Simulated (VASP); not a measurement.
# Run report: TiN, geometry relaxation (part 3 of 3)

The same run, continued: TiN (Fm-3m, 2 atoms in the cell); Kohn-Sham DFT of a periodic cell, LDA, VASP PAW LDA potentials, recommended, no spin polarisation (VASP 6.6.1); cutoff 350 eV, 6×6×6 k-mesh, Gaussian smearing of 0.02 eV. The structure derives from an entry of the Crystallography Open Database.

Geometry of the input (Å; fractional positions):
```
0.0000  2.1190  2.1190
2.1190  0.0000  2.1190
2.1190  2.1190  0.0000
Ti 0.0000  0.0000  0.0000
N  0.5000  0.5000  0.5000
```

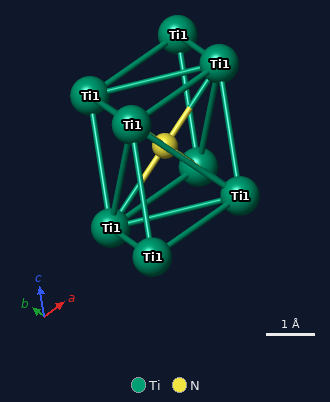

**Figure 1.** The geometry at step 6, counting from 0 (ball-and-stick view of the cell of the calculation, seen slightly off an axis; atoms are numbered from 1 in the order of the input).

Trajectory as extended XYZ, continued
```
2
Lattice="0.0000 2.0710 2.0710 2.0710 0.0000 2.0710 2.0710 2.0710 0.0000" Properties=species:S:1:pos:R:3:forces:R:3 step=5 energy=-21.73117
Ti    2.0710    0.0000    2.0710    0.0000   0.0000   0.0000
N     2.0710    2.0710    2.0710    0.0000   0.0000   0.0000
2
Lattice="0.0000 2.0700 2.0700 2.0700 0.0000 2.0700 2.0700 2.0700 0.0000" Properties=species:S:1:pos:R:3:forces:R:3 step=6 energy=-21.73122
Ti    0.0000    0.0000    0.0000    0.0000   0.0000   0.0000
N     2.0700    2.0700    2.0700    0.0000   0.0000   0.0000
```

Results in brief

```csv
quantity,value
outcome,converged
space group (tolerance 0.01 Å),Fm-3m (225)
electrons treated,17
free energy,−21.7312 eV
gap on the k-point mesh,none (metallic)
pressure,0.00 GPa
final volume,17.74 Å³
largest force (length of the vector) at the end,under 0.001 eV/Å
final cell,"a = 2.927 Å, b = 2.927 Å, c = 2.927 Å, α = 60.00°, β = 60.00°, γ = 60.00°"
hardware,"1 thread of Intel Xeon (Sapphire Rapids), 256 GiB of memory available, shared host"
wall time,14 s
peak memory,0.11 GiB
```

Notes

The cell holds an odd number of electrons but the run has no spin polarisation. The volume changed by more than 5 % on the plane waves of the start, so the result carries a basis error; a second relaxation from the end is advised.

A closer look at the VASP input:

A setting needs another look in the VASP run above. ENCUT = 350 eV lies below the default cutoff (ENMAX) of the N potential. An incomplete basis shows most in the stress, where it acts as a false pressure (Pulay stress), and so also in a relaxed cell. The usual choice for stresses is about 1.3 times the largest ENMAX.

The run was repeated with this line in the INCAR, all else as before:

```
ENCUT = 520
```

|  | first run | second run |
| --- | --- | --- |
| relaxed volume per atom (Å³) | 8.87 | 9.10 |
| relaxed length of the first cell vector (Å) | 2.927 | 2.953 |

With the change the relaxed volume per atom grows by 0.23 Å³ (2.6 %). As far as this setting goes, the second run's values are the better ones. The other settings and the input cell are as before, and weren't tested.

Both runs used VASP 6.6.1, the later one in a build with local bug fixes that don't change this comparison. The second took 7.2 s on one core of an Intel Xeon 6975P-C, on a shared host.

Launch command:

```sh
cat potpaw_LDA.64/Ti_sv/POTCAR potpaw_LDA.64/N/POTCAR > POTCAR
mpirun -np 1 vasp_std > vasp.out
```
